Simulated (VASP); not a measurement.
# NiTe2 (Melonite): structure and properties in VASP, part 2 of 6

What structure and properties does r2SCAN + rVV10 give NiTe2 (Melonite), and how near are they to the measured ones? The start is a cell from a database of measured crystal structures.

VASP 6.6.1, plane waves and PAW; the level of theory is named at each step.

Still holding for the runs below: The cell holds one magnetic atom, so no antiferromagnetic order fits into it. The k-mesh is coarse for a metal.

So far: The structure; Relaxing cell and atoms (r2SCAN + rVV10).

The database entry behind the starting cell differs from later determinations by our own check (c about 0.7 % long), so it need not match the best structure at ambient conditions.

**2. Relaxing cell and atoms (r2SCAN + rVV10) (continued)**

Level of this step: r2SCAN with rVV10, spin-polarised from a ferromagnetic start (one magnetic atom a cell); plane waves and PAW (Ni, Te) (VASP).

Step by step:

```csv
step,energy less that of the first step (eV),largest force (eV/Å),pressure (GPa),volume (Å³)
1,0.0000,0.1812,-1.10,68.38
2,-0.0009,0.0532,1.18,66.84
3,-0.0036,0.0613,0.14,67.56
4,-0.0042,0.0340,0.09,67.65
5,-0.0044,0.0005,0.03,67.76
```

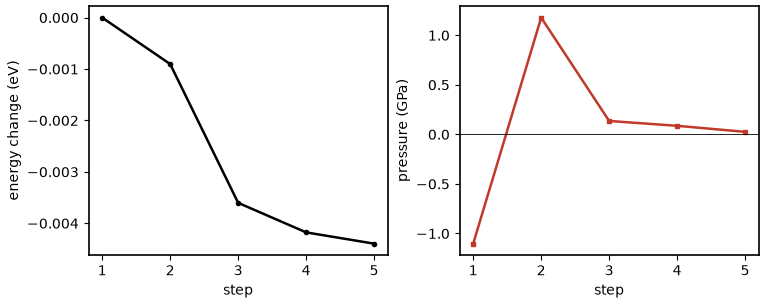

Energy and pressure along the relaxation.

```csv
"conventional cell, symmetrised",before,after,change
a (Å),3.861,3.858,-0.1 %
b (Å),3.861,3.858,-0.1 %
c (Å),5.297,5.256,-0.8 %
volume (Å³/atom),22.79,22.59,-0.9 %
```

The atoms that moved most (Å, as changes of fractional coordinates times the final cell):

```csv
atom,dx,dy,dz,length
Te2,0.000,0.000,-0.011,0.011
Te3,0.000,0.000,0.011,0.011
```

Final coordinates:

```cif
data_structure
_symmetry_space_group_name_H-M 'P 1'
_symmetry_Int_Tables_number 1
_cell_length_a 3.8581
_cell_length_b 3.8581
_cell_length_c 5.2562
_cell_angle_alpha 90.000
_cell_angle_beta 90.000
_cell_angle_gamma 120.000
_cell_volume 67.76
loop_
_atom_site_label
_atom_site_type_symbol
_atom_site_fract_x
_atom_site_fract_y
_atom_site_fract_z
_atom_site_occupancy
Ni1 Ni 0.00000 0.00000 0.00000 1
Te2 Te 0.33333 0.66667 0.24783 1
Te3 Te 0.66667 0.33333 0.75217 1
```

Numbers from this step:

| Quantity | Value |
| --- | --- |
| electrons | 22 |
| bands | 18 |
| irreducible k-points | 40 |
| symmetry operations | 12 |
| free energy (TOTEN) | -62.9271 eV |
| energy at zero smearing | -62.9264 eV |
| Fermi energy | 8.092 eV |
| pressure | 0.02568 GPa |
| moment of the cell, from the last line of the log | 0.2588 μB |
| metallic | yes |
| SCF cycles over all ionic steps | 50 |

Spin moment in the PAW sphere by atom:

```csv
atom,spin moment in the PAW sphere (μB)
Ni1,0.227
Te2,0.005
Te3,0.005
```

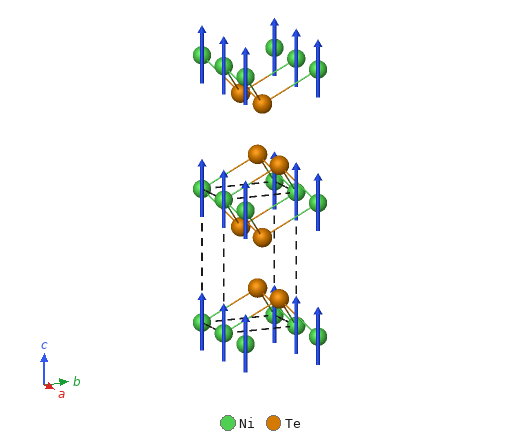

Spin moment in the PAW sphere as arrows, the longest 0.227 μB. Up and down stand for the sign. Arrows give size and sign along the axis of quantisation, drawn up and down the page. Bonds to atoms that aren't drawn are left out. 2×1×2 cells are drawn. Some periodic images of atoms are drawn too.

It ends with a largest force of 0.001 eV/Å and a pressure of 0.03 GPa. The volume lies -0.9 % from that of the database's start, which holds the thermal and zero-point expansion of its experiment.

**3. Single point with fields (r2SCAN + rVV10)**

A single point on the relaxed cell gives a clean self-consistent state, with density, ELF and potential written out.

File INCAR:

```
SYSTEM = NiTe2
PREC = Accurate
ENCUT = 400
EDIFF = 1E-06
NELM = 100
ISMEAR = 0
SIGMA = 0.05
LREAL = .FALSE.
ALGO = Normal
METAGGA = R2SCAN
LUSE_VDW = .TRUE.
IVDW_NL = 2
BPARAM = 11.95
CPARAM = 0.0093
LASPH = .TRUE.
NBANDS = 18
ISPIN = 2
MAGMOM = 1 0 0
LMAXMIX = 4
LORBIT = 11
LWAVE = .FALSE.
LCHARG = .TRUE.
ISIF = 2
LELF = .TRUE.
LVHAR = .TRUE.
```

File POSCAR:

```
NiTe2
1.0
    3.8581122831      0.0000000000      0.0000000000
   -1.9290561415      3.3412232478      0.0000000000
    0.0000000000      0.0000000000      5.2562378398
Ni Te
1 2
Direct
    0.0000000000      0.0000000000      0.0000000000
    0.3333333333      0.6666666667      0.2478303056
    0.6666666667      0.3333333333      0.7521696944
```

File KPOINTS:

```
Automatic mesh
0
Gamma
8 8 5
0 0 0
```

PAW data sets: Ni and Te (PBE family, release 64).

Started as:

```sh
> mpirun -np 2 vasp_std
```

The program printed:

```text
[banner, memory and clock lines left out]
running    2 mpi-ranks, on    1 nodes
 distrk:  each k-point on    2 cores,    1 groups
 distr:  one band on    1 cores,    2 groups

 POSCAR found type information on POSCAR NiTe
 POSCAR found :  2 types and       3 ions
 [... a notice as in an earlier step ...]

 [... a notice as in an earlier step ...]

 LDA part: xc-table for (None), standard interpolation
 POSCAR, INCAR and KPOINTS ok, starting setup
 FFT: planning ... GRIDC
 FFT: planning ... GRID_SOFT
 FFT: planning ... GRID
 WAVECAR not read
 entering main loop
       N       E                     dE             d eps       ncg     rms          rms(c)
Total rVV10 correction in eV:      0.5391406    29.8114347
DAV:   1     0.498173309940E+02    0.49817E+02   -0.77253E+03  2904   0.919E+02
DAV:   2    -0.603363504231E+02   -0.11015E+03   -0.10576E+03  3114   0.213E+02
DAV:   3    -0.668544570944E+02   -0.65181E+01   -0.63964E+01  3588   0.586E+01
DAV:   4    -0.669794467318E+02   -0.12499E+00   -0.12486E+00  3552   0.799E+00
DAV:   5    -0.669827057379E+02   -0.32590E-02   -0.32588E-02  3672   0.134E+00    0.144E+01
Total rVV10 correction in eV:      0.5211666    29.8114364
DAV:   6    -0.680560763702E+02   -0.10734E+01   -0.39719E+01  3100   0.118E+02    0.226E+01
Total rVV10 correction in eV:      0.5285756    29.8114371
DAV:   7    -0.630523581813E+02    0.50037E+01   -0.75834E+00  3668   0.666E+01    0.679E+00
Total rVV10 correction in eV:      0.5300985    29.8114368
DAV:   8    -0.630529732667E+02   -0.61509E-03   -0.31147E+00  3624   0.314E+01    0.518E+00
Total rVV10 correction in eV:      0.5292978    29.8114366
DAV:   9    -0.629209084334E+02    0.13206E+00   -0.63333E-01  3616   0.124E+01    0.149E+00
Total rVV10 correction in eV:      0.5303887    29.8114367
DAV:  10    -0.629224151996E+02   -0.15068E-02   -0.53422E-02  4108   0.310E+00    0.802E-01
Total rVV10 correction in eV:      0.5316031    29.8114367
DAV:  11    -0.629251835335E+02   -0.27683E-02   -0.82438E-03  4148   0.103E+00    0.360E-01
Total rVV10 correction in eV:      0.5325161    29.8114367
DAV:  12    -0.629262181980E+02   -0.10347E-02   -0.44115E-03  3850   0.954E-01    0.122E-01
Total rVV10 correction in eV:      0.5326356    29.8114367
DAV:  13    -0.629263802844E+02   -0.16209E-03   -0.71018E-04  4084   0.249E-01    0.592E-02
Total rVV10 correction in eV:      0.5327213    29.8114367
DAV:  14    -0.629264156682E+02   -0.35384E-04   -0.11867E-04  4202   0.122E-01    0.299E-02
Total rVV10 correction in eV:      0.5328257    29.8114367
DAV:  15    -0.629264250147E+02   -0.93465E-05   -0.92203E-05  4226   0.122E-01    0.186E-02
Total rVV10 correction in eV:      0.5328243    29.8114367
DAV:  16    -0.629264284667E+02   -0.34520E-05   -0.64616E-06  3004   0.260E-02    0.112E-02
Total rVV10 correction in eV:      0.5328271    29.8114367
DAV:  17    -0.629264285589E+02   -0.92179E-07   -0.49398E-07  1572   0.111E-02
Total rVV10 correction in eV:      0.5328158    29.8114367
Total rVV10 correction in eV:      0.5328288    29.8114367
   1 F= -.62926429E+02 E0= -.62925803E+02  d E =-.125060E-02  mag=     0.2588
```

Run time: 2.4 min. Hardware: 2 MPI ranks of Intel Xeon Platinum 8488C (Sapphire Rapids), shared host; peak memory 0.47 GiB; 4.6 min of CPU time.

From OUTCAR (step 3):

```text
  LATTYP: Found a hexagonal cell.
 ALAT       =     3.8581122831
 C/A-ratio  =     1.3623859168

The static configuration has the point symmetry D_3d.

 Found     40 irreducible k-points:

   ENCUT  =  400.0 eV  29.40 Ry    5.42 a.u.   6.29  6.29  8.57*2*pi/ulx,y,z

   NELECT =      22.0000    total number of electrons

 E-fermi :   8.0919

 spin component 1
 k-point     1 :       0.0000    0.0000    0.0000
  band No.  band energies     occupation
    ...
      4       4.0952      1.00000
      5       4.0953      1.00000
      6       5.5661      1.00000
      7       5.5661      1.00000
      8       6.0899      1.00000
      9       8.3235      0.00000
     10       8.3235      0.00000
     11       8.9003      0.00000
     12       8.9003      0.00000
     13      10.5728      0.00000
    ...

 k-point     2 :       0.1250    0.0000    0.0000
  band No.  band energies     occupation
    ...
      6       5.4392      1.00000
      7       5.5003      1.00000
      8       6.0086      1.00000
      9       6.9865      1.00000
     10       7.5276      1.00000
     11       8.5789      0.00000
     12       9.5124      0.00000
     13      10.3243      0.00000
     14      12.9889      0.00000
     15      14.0458      0.00000
    ...

 k-point     3 :       0.2500    0.0000    0.0000
  band No.  band energies     occupation
    ...
      7       5.3327      1.00000
      8       5.7210      1.00000
      9       6.1980      1.00000
     10       6.6058      1.00000
     11       7.4391      1.00000
     12       9.5149      0.00000
     13       9.9390      0.00000
     14      12.3205      0.00000
     15      15.1781      0.00000
     16      15.2211      0.00000
    ...

 k-point     4 :       0.3750    0.0000    0.0000
  band No.  band energies     occupation
    ...
      7       5.1166      1.00000
      8       5.3941      1.00000
      9       5.9514      1.00000
     10       5.9577      1.00000
     11       6.3922      1.00000
     12       8.4408      0.00000
     13      10.0700      0.00000
     14      11.7161      0.00000
     15      14.5736      0.00000
     16      14.6468      0.00000
    ...

  Total       -0.0267829     -0.0267829     -0.0109099     -0.0000000      0.0000000     -0.0000000
  in kB       -0.6333045     -0.6333045     -0.2579743     -0.0000000      0.0000000     -0.0000000
  external PRESSURE =      -0.5081944 kB  Pullay stress =       0.0000000 kB

  energy-cutoff  :      400.00
  volume of cell :       67.76
      direct lattice vectors                 reciprocal lattice vectors
     3.858112283  0.000000000  0.000000000     0.259194115  0.149645792  0.000000000
    -1.929056142  3.341223248  0.000000000     0.000000000  0.299291584  0.000000000
     0.000000000  0.000000000  5.256237840     0.000000000  0.000000000  0.190250143

 POSITION                                       TOTAL-FORCE (eV/Angst)
 -----------------------------------------------------------------------------------
      0.00000      0.00000      0.00000         0.000000      0.000000      0.000000
     -0.00000      2.22748      1.30266         0.000000      0.000000     -0.000900
      1.92906      1.11374      3.95358        -0.000000     -0.000000      0.000900
 -----------------------------------------------------------------------------------
    total drift:                               -0.000000     -0.000000     -0.000000

  FREE ENERGIE OF THE ION-ELECTRON SYSTEM (eV)
  ---------------------------------------------------
  free  energy   TOTEN  =       -62.9264285589 eV

  energy  without entropy=      -62.9251779544  energy(sigma->0) =      -62.92580326

 total charge
# of ion       s       p       d       tot
------------------------------------------
    1        0.449   0.529   8.382   9.359
    2        1.405   1.905   0.063   3.374
    3        1.405   1.905   0.063   3.374
--------------------------------------------------
tot          3.260   4.339   8.508  16.107

[... 4 parts as in an earlier step ...]

[... 11 further parts left out ...]
```

With spin, VASP writes an ELF for each channel.

Numbers from this step:

| Quantity | Value |
| --- | --- |
| SCF cycles | 17 |
| free energy (TOTEN) | -62.9264 eV |
| energy at zero smearing | -62.9258 eV |
| pressure | -0.05082 GPa |

Valence electrons inside each PAW sphere by angular momentum. Sphere charges, by row:

```csv
atom,s (e),p (e),d (e),tot (e)
Ni1,0.449,0.529,8.382,9.359
Te2,1.405,1.905,0.063,3.374
Te3,1.405,1.905,0.063,3.374
```

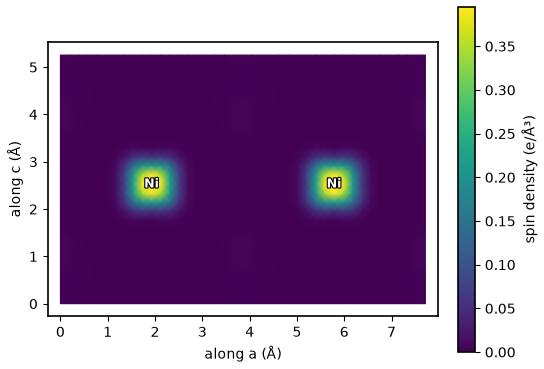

Spin density in the ac plane at fractional y = 0.000, with atoms of Ni within 0.2 Å of it. The map starts off the cell's origin, so that atoms lie inside it.

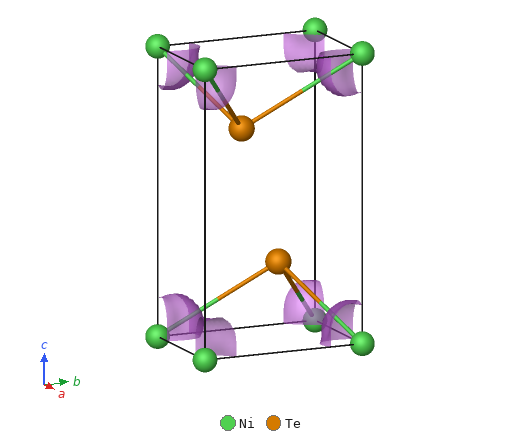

Surface of spin density = 0.012 e/Å³, which holds about 70 % of the integral of its size. Bonds to atoms that aren't drawn are left out.

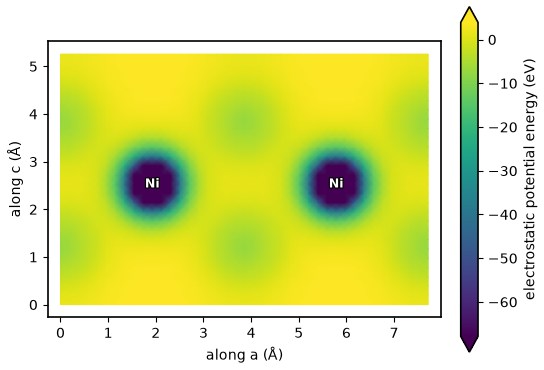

Electrostatic potential energy in the ac plane at fractional y = 0.000, with atoms of Ni within 0.2 Å of it. With pseudopotentials it is smooth inside the atoms' cores, unlike the true potential. The map starts off the cell's origin, so that atoms lie inside it.

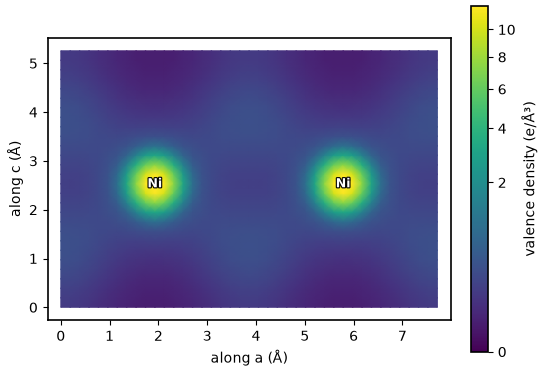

Valence density in the ac plane at fractional y = 0.000, with atoms of Ni within 0.2 Å of it. It is the smooth field of the valence electrons, not physical close to the nuclei. The map starts off the cell's origin, so that atoms lie inside it. The colour scale is stretched toward low values.

In this run the pressure is -0.05 GPa, small enough to go on.

**Rerun: a moment that belongs to the k mesh**

The ground-state single point in step 3 has an 8×8×5 mesh, and keeps a small moment. On a coarse mesh a few levels that happen to lie at the Fermi level act like a peak in the density of states, and the run can gain energy by splitting them. VASP doesn't warn of that.

Below, "first run" is the ground-state single point in step 3. The reruns start from the same moments, on denser meshes and with a tighter EDIFF, since a dying moment fades slowly. Changes from the first run's INCAR to the rerun's:

```diff
-EDIFF = 1E-06
+EDIFF = 1E-08
-NELM = 100
+NELM = 400
-LELF = .TRUE.
+KPAR = 4
```

The rerun's KPOINTS:

```
Automatic mesh
0
Gamma
24 24 16
0 0 0
```

KPAR sets how the ranks divide the work, and VASP may round the number of bands up to suit it. Started by `mpirun -np 8 vasp_std`, the last run ends with:

```text
DAV:  22    -0.629320376986E+02    0.33888E-08   -0.22294E-08 34928   0.235E-03
Total rVV10 correction in eV:      0.5327615    29.8114367
Total rVV10 correction in eV:      0.5327615    29.8114367
Total rVV10 correction in eV:      0.5327615    29.8114367
Total rVV10 correction in eV:      0.5327615    29.8114367
Total rVV10 correction in eV:      0.5327612    29.8114367
Total rVV10 correction in eV:      0.5327612    29.8114367
Total rVV10 correction in eV:      0.5327612    29.8114367
Total rVV10 correction in eV:      0.5327612    29.8114367
   1 F= -.62932038E+02 E0= -.62931034E+02  d E =-.200818E-02  mag=     0.0000
```

The runs side by side:

| run | k mesh | moment of the cell (μB) | largest atomic moment (μB) | wall time |
| --- | --- | --- | --- | --- |
| first run | 8×8×5 | 0.259 | 0.227 | 2.4 min on 2 ranks |
| the same again | 8×8×5 | 0.259 | 0.227 | 3.4 min on 2 ranks |
| test | 12×12×8 | 0.136 | 0.119 | 13 min on 2 ranks |
| test | 16×16×10 | 0.027 | 0.024 | 15 min on 4 ranks |
| test | 20×20×12 | 0.000 | 0.000 | 41 min on 4 ranks |
| rerun | 24×24×16 | 0.000 | 0.000 | 44 min on 8 ranks |

The last three rows agree within 0.027 μB, so the tabulated values have converged to about that. The first run was on 2 MPI ranks of Intel Xeon Platinum 8488C (Sapphire Rapids), shared host. The later ones used another build of VASP 6.6.1, on AMD EPYC (Zen 3 and Zen 4) in virtual machines on shared hosts, so their times compare only roughly.

The moment of the cell goes from 0.259 to 0.000 μB and the largest atomic moment goes from 0.227 to 0.000 μB. So at this level NiTe2 has no moment. The moments, spin densities and the splitting of spin-up and spin-down bands above all come from the coarse mesh.

(Continued in part 3 of 6.)

[Lines on the potential files, build, host, timing and source positions are cut from VASP's logs without a mark.]

[Logs are printed without paths, hosts, clocks, repeated set-up lines and the standing remarks that a program may print on its own settings, such as how far it seeks lower states.]

[Hosts, paths, dates, database ids (printed as entryN), source tags and the programs' standing remarks are cut or masked in the printed files.]

[In band tables of VASP the shares of atoms and orbitals are scaled to a sum of 1 inside the atoms' spheres.]
